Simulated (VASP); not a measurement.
**SnGeO$_{4}$: geometry relaxation (part 5 of 5)**

SnGeO$_{4}$ (6 atoms in the cell); Kohn-Sham DFT of a periodic cell, LDA, VASP PAW LDA potentials, recommended, no spin polarisation (VASP 6.6.1); cutoff 300 eV, 6×4×4 k-mesh, Gaussian smearing of 0.02 eV. 

Geometry of the input (Å; fractional positions):
```
0.0000  0.0000  3.0731
4.5652  0.0000  0.0000
0.0000  4.5652  0.0000
Ge 0.5000  0.5000  0.5000
Sn 0.0000  0.0000  0.0000
O  0.5000  0.1940  0.8060
O  0.5000  0.8060  0.1940
O  0.0000  0.3060  0.3060
O  0.0000  0.6940  0.6940
```

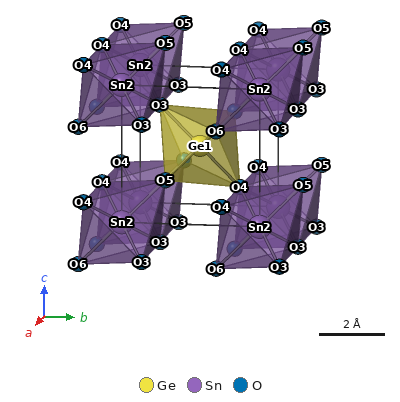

The geometry at step 14, counting from 0 (polyhedral view of the cell of the calculation, seen slightly off an axis; polyhedra are completed across the faces of the cell; atoms are numbered from 1 in the order of the input).

Trajectory as extended XYZ, continued:
```
6
Lattice="0.0000 0.0000 2.9636 4.3697 0.0199 0.0000 0.0199 4.3697 0.0000" Properties=species:S:1:pos:R:3:forces:R:3 step=13 energy=-44.64990
Ge    2.1948    2.1948    1.4818    0.0000   0.0000   0.0000
Sn    0.0000    0.0000    0.0000    0.0000   0.0000   0.0000
O     0.9361    3.4535    1.4818   -0.0122   0.0122   0.0000
O     3.4535    0.9361    1.4818    0.0122  -0.0122   0.0000
O     1.3862    1.3862    0.0000   -0.0066  -0.0066   0.0000
O     3.0034    3.0034    0.0000    0.0066   0.0066   0.0000
6
Lattice="0.0000 0.0000 2.9622 4.3694 0.0196 0.0000 0.0196 4.3694 0.0000" Properties=species:S:1:pos:R:3:forces:R:3 step=14 energy=-44.64990
Ge    2.1945    2.1945    1.4811    0.0000   0.0000   0.0000
Sn    0.0000    0.0000    2.9622    0.0000   0.0000   0.0000
O     0.9355    3.4535    1.4811    0.0086  -0.0086   0.0000
O     3.4535    0.9355    1.4811   -0.0086   0.0086   0.0000
O     1.3858    1.3858    0.0000    0.0043   0.0043   0.0000
O     3.0033    3.0033    0.0000   -0.0043  -0.0043   0.0000
6
Lattice="0.0000 0.0000 2.9629 4.3696 0.0198 0.0000 0.0198 4.3696 0.0000" Properties=species:S:1:pos:R:3:forces:R:3 step=15 energy=-44.64992
Ge    2.1947    2.1947    1.4815    0.0000   0.0000   0.0000
Sn    0.0000    0.0000    0.0000    0.0000   0.0000   0.0000
O     0.9358    3.4535    1.4815   -0.0018   0.0018   0.0000
O     3.4535    0.9358    1.4815    0.0018  -0.0018   0.0000
O     1.3860    1.3860    0.0000   -0.0013  -0.0013   0.0000
O     3.0033    3.0033    0.0000    0.0013   0.0013   0.0000
```

Results in brief:

| quantity | value |
| --- | --- |
| outcome | converged |
| space group (tolerance 0.01 Å) | Cmmm (65) |
| electrons treated | 52 |
| free energy | −44.6499 eV |
| gap on the k-point mesh | 2.59 eV |
| pressure | 0.01 GPa |
| final volume | 56.57 Å³ |
| largest force (length of the vector) at the end | 0.003 eV/Å |
| final cell | a = 2.963 Å, b = 4.370 Å, c = 4.370 Å, α = 89.48°, β = 90.00°, γ = 90.00° |
| hardware | 2 threads of Intel Xeon (Sapphire Rapids), 288 GiB of memory available, shared host |
| wall time | 2.8 min (CPU time 5.6 min) |
| peak memory | 0.15 GiB |

Notes:

The volume changed by more than 5 % on the plane waves of the start, so the result carries a basis error; a second relaxation from the end is advised.

Checking the settings:

A setting needs another look in the VASP run above. ENCUT = 300 eV lies below the default cutoff (ENMAX) of the O potential. An incomplete basis shows most in the stress, where it acts as a false pressure (Pulay stress), and so also in a relaxed cell. The usual choice for stresses is about 1.3 times the largest ENMAX.

The run was repeated with this line in the INCAR, all else as before:

```
ENCUT = 520
```

|  | first run | second run |
| --- | --- | --- |
| relaxed volume per atom (Å³) | 9.43 | 10.54 |
| relaxed length of the first cell vector (Å) | 2.963 | 3.041 |
| relaxed length of the second cell vector (Å) | 4.370 | 4.560 |
| relaxed length of the third cell vector (Å) | 4.370 | 4.560 |
| gap on the k mesh (eV) | 2.59 | 1.20 |

With the change the gap falls by 1.39 eV and the relaxed volume per atom grows by 1.11 Å³ (12 %). As far as this setting goes, the second run's values are the better ones. The other settings and the input cell are as before, and weren't tested.

Both runs used VASP 6.6.1, the later one in a build with local bug fixes that don't change this comparison. The second took 240 s on one core of an Intel Xeon 6975P-C, on a shared host.

The run was launched with:

```sh
cat potpaw_LDA.64/Ge_d/POTCAR potpaw_LDA.64/Sn_d/POTCAR potpaw_LDA.64/O/POTCAR > POTCAR
mpirun -np 2 vasp_std > vasp.out
```
